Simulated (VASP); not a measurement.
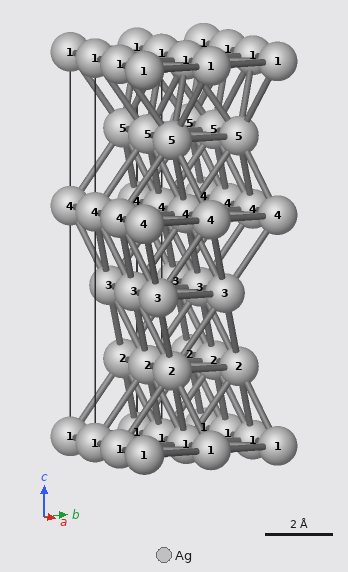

An interface cell of composition Ag, before the relaxation. Style: ball-and-stick. Shown: the cell of the calculation, repeated 3 × 2 × 1 with one cell outlined, from a free direction.

The run lets the atoms and part of the cell move.

The calculation used Kohn-Sham DFT of a periodic cell, PBE, VASP PAW PBE potentials, recommended in VASP.

Input
```
ALGO = Normal
EDIFF = 1E-6
EDIFFG = -0.01
ENCUT = 230
GGA = PE
IBRION = 2
ISIF = 3
ISMEAR = 1
KPAR = 2
LASPH = T
LATTICE_CONSTRAINTS = .FALSE. .FALSE. .TRUE.
LCHARG = F
LREAL = F
LWAVE = F
NELM = 120
NSW = 90
PREC = Accurate
SIGMA = 0.1
```

Run as
```bash
cat potpaw_PBE.64/Ag/POTCAR > POTCAR
mpirun -np 2 vasp_std > vasp.out
```

The structure:
```xyz
5
Lattice="2.8453 0.0000 0.0000 -1.4227 2.4641 0.0000 0.0000 0.0000 11.6160" Properties=species:S:1:pos:R:3 pbc="T T T"
Ag    0.0000    0.0000    0.0000
Ag    0.0000    1.6428    2.3232
Ag    1.4227    0.8214    4.6464
Ag    0.0000    0.0000    6.9696
Ag    0.0000    1.6428    9.2928
```

**What does the optimiser find from here?**

The energy falls by 2.9 meV per cell of the calculation in 4 geometry steps. Largest force component: 0.022 eV/Å at the start, 0.0069 eV/Å at the end. Pressure: −2.87 GPa at the start and −1.60 GPa at the end. The atoms keep their places relative to the cell (all moves are under 0.005 Å). Cell: a = b unchanged at 2.845 Å, c 11.616 → 11.557 Å (−0.5 %). Volume −0.5 %. Some distances before and after: Ag2–Ag3 2.845 → 2.833 Å, Ag1–Ag2 2.845 → 2.836 Å. It ran on 2 threads of Intel(R) Xeon(R) Platinum 8559C (Emerald Rapids), with other jobs on the host.

Run time: the PBE cell relaxation behind this (5 atoms in its input) took 2 min (wall time) on 2 MPI ranks of Intel Xeon Platinum 8559C (Emerald Rapids). The machine was shared with other jobs, which can slow a run.

Checking the settings:

There is a fault in the input of the VASP run above. ENCUT = 230 eV lies below the default cutoff (ENMAX) of the Ag potential. An incomplete basis shows most in the stress, where it acts as a false pressure (Pulay stress), and so also in a relaxed cell. The usual choice for stresses is about 1.3 times the largest ENMAX.

The run was repeated with this line in the INCAR, all else as before:

```
ENCUT = 330
```

|  | first run | second run |
| --- | --- | --- |
| relaxed volume per atom (Å³) | 16.21 | 17.22 |
| relaxed length of the third cell vector (Å) | 11.557 | 12.278 |

With the change the relaxed volume per atom grows by 1.01 Å³ (6.2 %). As far as this setting goes, the second run's values are the better ones. But the second run ends far from its input cell, whose plane waves it kept, so it should be relaxed again from there. The other settings and the input cell are as before, and weren't tested. Both runs hold part of the cell fixed (LATTICE_CONSTRAINTS).

Both runs used VASP 6.6.1, the later one in a build with local bug fixes that don't change this comparison. The second took 7.3 min on one core of an Intel Xeon Platinum 8375C, on a shared host.
